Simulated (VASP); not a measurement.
## Geometry relaxation, with input and output: LiTaO$_{2}$ (part 3 of 4)

Continued. System: LiTaO$_{2}$ (P1, 8 atoms in the cell). Method: Kohn-Sham DFT of a periodic cell, PBE, VASP PAW PBE potentials, recommended, no spin polarisation (VASP 6.6.1); cutoff 520 eV, 7×7×2 k-mesh, Gaussian smearing of 0.05 eV. The structure was built on a prototype by a generator; it need not be a known phase.

Geometry of the input (Å; fractional positions):
```
3.0172  -0.0148  -0.0474
-1.5215  2.5465  0.0377
-0.1722  0.0588  10.6544
Li 0.9761  0.9843  0.5026
Li 0.0095  0.9913  0.9911
Ta 0.6762  0.3255  0.2525
Ta 0.3282  0.6604  0.7500
O  0.3117  0.6789  0.1283
O  0.3247  0.6525  0.3865
O  0.6616  0.3396  0.6266
O  0.7070  0.3547  0.8740
```

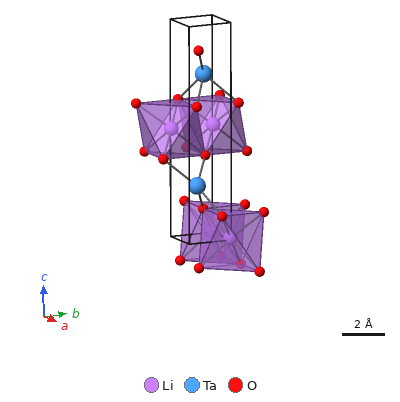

*The input geometry (polyhedral view of the cell of the calculation, set on other vectors, seen slightly off an axis; polyhedra are completed across the faces of the cell).*

## Parts of OUTCAR, continued
```
  FORCE on cell =-STRESS in cart. coord.  units (eV):
  Direction    XX          YY          ZZ          XY          YZ          ZX
  --------------------------------------------------------------------------------------
  -------------------------------------------------------------------------------------
  Total       -7.1911272     -3.0872855     -1.7129001      0.7232003     -0.3549422      0.0388036
  in kB     -141.1991536    -60.6194391    -33.6331206     14.2001757     -6.9693583      0.7619156
  external PRESSURE =     -78.4839044 kB  Pullay stress =       0.0000000 kB

 VOLUME and BASIS-vectors are now :
 -----------------------------------------------------------------------------
  energy-cutoff  :      520.00
  volume of cell :       81.60
      direct lattice vectors                 reciprocal lattice vectors
     3.017210880 -0.014838230 -0.047401830     0.332475737  0.198581503  0.004278605
    -1.521455730  2.546489780  0.037710050     0.001903332  0.393866337 -0.002141786
    -0.172212420  0.058769230 10.654399040     0.001472461 -0.000510549  0.093884561

 POSITION                                       TOTAL-FORCE (eV/Angst)
 -----------------------------------------------------------------------------------
      1.36104      2.52164      5.34558         0.032654      0.007791     -0.160060
     -1.65027      2.58239     10.59692         0.024944      0.058151      0.361497
      1.50157      0.83377      2.67051        -0.874116      0.166886      1.343271
     -0.14367      1.72097      7.99962         0.540361      0.727898     -0.314309
     -0.11442      1.73167      1.37783         0.522401     -0.299068     -0.256063
     -0.07965      1.67952      4.12755         0.326575      0.100924     -1.424230
      1.37162      0.89173      6.65802        -0.086487     -0.089996      0.027496
      1.44307      0.94415      9.29128        -0.486331     -0.672587      0.422397
 -----------------------------------------------------------------------------------
    total drift:                               -0.007180      0.011183      0.001869

  FREE ENERGIE OF THE ION-ELECTRON SYSTEM (eV)
  ---------------------------------------------------
  free  energy   TOTEN  =       -65.9481670700 eV

  energy  without entropy=      -65.9481670700  energy(sigma->0) =      -65.94816707

--------------------------------------- Ionic step        2  -------------------------------------------

 number of electron      51.9999997 magnetization

------------------------ aborting loop because EDIFF is reached ----------------------------------------

  FORCE on cell =-STRESS in cart. coord.  units (eV):
  Direction    XX          YY          ZZ          XY          YZ          ZX
  --------------------------------------------------------------------------------------
  -------------------------------------------------------------------------------------
  Total        4.3229865      4.7811184      3.7008671      0.1843951     -0.1057750      0.7053770
  in kB       91.3596648    101.0415767     78.2121272      3.8969067     -2.2353911     14.9070573
  external PRESSURE =      90.2044562 kB  Pullay stress =       0.0000000 kB

 VOLUME and BASIS-vectors are now :
 -----------------------------------------------------------------------------
  energy-cutoff  :      520.00
  volume of cell :       75.81
      direct lattice vectors                 reciprocal lattice vectors
     2.886294078 -0.001302046 -0.046174417     0.346630434  0.200818518  0.004675617
    -1.444363563  2.492364879  0.031513987     0.000160311  0.401334654 -0.001296188
    -0.161994748  0.034119178 10.544179871     0.001517463 -0.000320080  0.094863399

 POSITION                                       TOTAL-FORCE (eV/Angst)
 -----------------------------------------------------------------------------------
      1.31578      2.46958      5.27765         0.069197      0.060545     -0.010135
     -1.56380      2.50716     10.49880        -0.004752      0.053749      0.559656
      1.40043      0.82666      2.70560        -0.447580      0.057772     -2.552712
     -0.10297      1.70579      7.89820        -0.025439     -0.112624      1.078195
     -0.07754      1.68196      1.34767         0.147535     -0.186446      0.458777
     -0.05283      1.64406      4.01330         0.277351      0.110166      1.632943
      1.31357      0.86257      6.58898         0.081512      0.158764     -1.361783
      1.36420      0.88099      9.21386        -0.097824     -0.141927      0.195060
 -----------------------------------------------------------------------------------
    total drift:                               -0.010931      0.043778      0.033409

  FREE ENERGIE OF THE ION-ELECTRON SYSTEM (eV)
  ---------------------------------------------------
  free  energy   TOTEN  =       -66.0813404194 eV

  energy  without entropy=      -66.0813404194  energy(sigma->0) =      -66.08134042

--------------------------------------- Ionic step        3  -------------------------------------------

 number of electron      52.0000013 magnetization

------------------------ aborting loop because EDIFF is reached ----------------------------------------

  FORCE on cell =-STRESS in cart. coord.  units (eV):
  Direction    XX          YY          ZZ          XY          YZ          ZX
  --------------------------------------------------------------------------------------
  -------------------------------------------------------------------------------------
  Total       -0.6586773      1.3883110      1.3774276      0.4787677     -0.2543748      0.5456658
  in kB      -13.5296779     28.5168482     28.2932951      9.8342121     -5.2250304     11.2083462
  external PRESSURE =      14.4268218 kB  Pullay stress =       0.0000000 kB

 VOLUME and BASIS-vectors are now :
 -----------------------------------------------------------------------------
  energy-cutoff  :      520.00
  volume of cell :       78.00
      direct lattice vectors                 reciprocal lattice vectors
     2.936423018 -0.006485143 -0.046644402     0.341063855  0.199966945  0.004522300
    -1.473882681  2.513089674  0.033886502     0.000854132  0.398439419 -0.001626000
    -0.165907165  0.043557851 10.586383545     0.001500019 -0.000394316  0.094486095

 POSITION                                       TOTAL-FORCE (eV/Angst)
 -----------------------------------------------------------------------------------
      1.33310      2.48952      5.30367         0.071824      0.035858     -0.077544
     -1.59692      2.53595     10.53635         0.004990      0.063584      0.472570
      1.43944      0.82931      2.69206        -0.705291      0.132460     -0.842345
     -0.11871      1.71153      7.93705         0.239320      0.242495      0.509848
     -0.09183      1.70105      1.35925         0.315096     -0.240072      0.187168
     -0.06320      1.65766      4.05715         0.359438      0.073447      0.251655
      1.33582      0.87374      6.61541        -0.016269      0.051073     -0.770919
      1.39454      0.90524      9.24348        -0.269110     -0.358845      0.269568
 -----------------------------------------------------------------------------------
    total drift:                               -0.014666      0.018046      0.029482

  FREE ENERGIE OF THE ION-ELECTRON SYSTEM (eV)
  ---------------------------------------------------
  free  energy   TOTEN  =       -66.1877892284 eV

  energy  without entropy=      -66.1877892284  energy(sigma->0) =      -66.18778923

[... ionic steps 4 to 17 ...]

--------------------------------------- Ionic step       18  -------------------------------------------

 number of electron      52.0000031 magnetization

------------------------ aborting loop because EDIFF is reached ----------------------------------------

  FORCE on cell =-STRESS in cart. coord.  units (eV):
  Direction    XX          YY          ZZ          XY          YZ          ZX
  --------------------------------------------------------------------------------------
  -------------------------------------------------------------------------------------
  Total       -0.0311664     -0.0267584      0.0478841      0.0095327     -0.0230205      0.0148053
  in kB       -0.6418187     -0.5510432      0.9860902      0.1963106     -0.4740678      0.3048899
  external PRESSURE =      -0.0689239 kB  Pullay stress =       0.0000000 kB

 VOLUME and BASIS-vectors are now :
 -----------------------------------------------------------------------------
  energy-cutoff  :      520.00
  volume of cell :       77.80
      direct lattice vectors                 reciprocal lattice vectors
     2.914402243  0.000482643 -0.001576258     0.343090725  0.198102798 -0.000005717
    -1.456864754  2.523118284  0.001350693    -0.000065653  0.396297081 -0.000043253
    -0.000490376  0.001154575 10.579287920     0.000051127 -0.000021080  0.094524325

 POSITION                                       TOTAL-FORCE (eV/Angst)
 -----------------------------------------------------------------------------------
      1.43942      2.50607      5.30785        -0.005892      0.006716      0.001985
     -1.42786      2.52308      0.02232        -0.015207      0.004146     -0.018156
      1.44300      0.83180      2.65828        -0.002027      0.005272     -0.020307
      0.01147      1.68779      7.94932         0.009762      0.008170      0.019568
     -0.01426      1.67415      1.31395         0.011206     -0.009648      0.011416
     -0.01574      1.67108      4.00243         0.023663      0.008899      0.025684
      1.46777      0.84642      6.60350        -0.001214      0.002744     -0.015039
      1.47212      0.84901      9.29326        -0.020291     -0.026299     -0.005151
 -----------------------------------------------------------------------------------
    total drift:                               -0.008005     -0.016430     -0.010755

  FREE ENERGIE OF THE ION-ELECTRON SYSTEM (eV)
  ---------------------------------------------------
  free  energy   TOTEN  =       -66.2980188617 eV

  energy  without entropy=      -66.2980188617  energy(sigma->0) =      -66.29801886

--------------------------------------- Ionic step       19  -------------------------------------------

 number of electron      52.0000032 magnetization

------------------------ aborting loop because EDIFF is reached ----------------------------------------

  FORCE on cell =-STRESS in cart. coord.  units (eV):
  Direction    XX          YY          ZZ          XY          YZ          ZX
  --------------------------------------------------------------------------------------
  -------------------------------------------------------------------------------------
  Total       -0.0228088     -0.0032078      0.0476192      0.0100997     -0.0251441      0.0186047
  in kB       -0.4697280     -0.0660611      0.9806774      0.2079950     -0.5178210      0.3831481
  external PRESSURE =       0.1482961 kB  Pullay stress =       0.0000000 kB

 VOLUME and BASIS-vectors are now :
 -----------------------------------------------------------------------------
  energy-cutoff  :      520.00
  volume of cell :       77.80
      direct lattice vectors                 reciprocal lattice vectors
     2.914468088  0.000468097 -0.001317274     0.343083949  0.198121726 -0.000029932
    -1.456910221  2.522906268  0.001141276    -0.000063669  0.396331519 -0.000030687
     0.000449917  0.000819211 10.579516246     0.000042725 -0.000018086  0.094522280

 POSITION                                       TOTAL-FORCE (eV/Angst)
 -----------------------------------------------------------------------------------
      1.43992      2.50573      5.30837        -0.005749      0.005935     -0.002863
      0.02852      0.00024      0.02033        -0.011583      0.001419     -0.010771
      1.44362      0.83164      2.65863        -0.008194      0.007859     -0.039573
      0.01195      1.68713      7.94920         0.011260      0.011818      0.043063
     -0.01376      1.67383      1.31363         0.011782     -0.008846      0.020350
     -0.01535      1.67107      4.00248         0.024605      0.006616      0.030654
      1.46880      0.84607      6.60417        -0.004947      0.000353     -0.027616
      1.47246      0.84847      9.29373        -0.017175     -0.025154     -0.013244
 -----------------------------------------------------------------------------------
    total drift:                               -0.010103     -0.013241     -0.010568

  FREE ENERGIE OF THE ION-ELECTRON SYSTEM (eV)
  ---------------------------------------------------
  free  energy   TOTEN  =       -66.2980430902 eV

  energy  without entropy=      -66.2980430902  energy(sigma->0) =      -66.29804309

--------------------------------------- Ionic step       20  -------------------------------------------

 number of electron      52.0000033 magnetization

 Free energy of the ion-electron system (eV)
  ---------------------------------------------------
  ext. energy  EPLUGINS =         0.00000000
  ---------------------------------------------------
  free energy    TOTEN  =       -66.29820240 eV

  energy without entropy =      -66.29820240  energy(sigma->0) =      -66.29820240

 E-fermi :   6.6197     XC(G=0): -11.7530

 val. band max:        6.3405618422   @ k =   0.0000   0.0000   0.0000
 cond. band min:       8.2283416317   @ k =   0.0000   0.0000   0.0000
 fundamental gap:      1.8877797895
 Fermi energy:         6.6197044261

 k-point     1 :       0.0000    0.0000    0.0000
  band No.  band energies     occupation
      1     -39.8199      2.00000
      2     -39.8109      2.00000
      3     -29.2455      2.00000
      4     -29.2396      2.00000
      5     -28.4423      2.00000
      6     -28.4404      2.00000
      7     -28.4366      2.00000
      8     -28.4348      2.00000
      9     -14.6143      2.00000
     10     -14.4530      2.00000
     11     -13.3471      2.00000
     12     -13.1281      2.00000
     13      -2.2773      2.00000
     14      -1.4210      2.00000
     15       0.8321      2.00000
     16       1.1253      2.00000
     17       1.1280      2.00000
     18       1.1635      2.00000
     19       1.1729      2.00000
     20       1.8074      2.00000
     21       1.8152      2.00000
     22       1.8885      2.00000
     23       1.8937      2.00000
     24       2.3829      2.00000
     25       5.7616      2.00000
     26       6.3406      2.00000
     27       8.2283      0.00000
     28       8.2436      0.00000
     29       8.3137      0.00000
     30       8.3211      0.00000
     31       8.4059      0.00000
```

(Continued in part 4 of 4.)

The PBE cell relaxation behind this (8 atoms in its input) took 22 min of wall time on one MPI rank of Intel Xeon Platinum 8259CL (Skylake/Cascade Lake). Launch command: `mpirun -np 1 vasp_std > vasp.out`. The host was shared with other jobs, which can slow a run.

A closer look at the VASP input:

There is a warning in the output of the VASP run above:

```
You have a (more or less) 'small supercell' and for smaller cells
it is recommended to use the reciprocal-space projection scheme!
The real-space optimization is not efficient for small cells and it
is also less accurate ...
Therefore, set LREAL=.FALSE. in the INCAR file.
```

LREAL = Auto evaluates the projectors on a real-space grid. That approximation is meant to save time in large cells, and LREAL = .FALSE. avoids its error.

The run was repeated with this line in the INCAR, and nothing else changed:

```
LREAL = .FALSE.
```

The warning no longer appears.

|  | first run | second run |
| --- | --- | --- |
| energy per atom, σ → 0 (eV) | -8.2873 | -8.2872 |
| relaxed volume per atom (Å³) | 9.72 | 9.73 |

Here the values hardly move, which could only be known by checking.

Both runs used VASP 6.6.1, the later one in a build with local bug fixes. The second took 9.1 min on one core of an Intel Xeon 6975P-C, on a shared host.
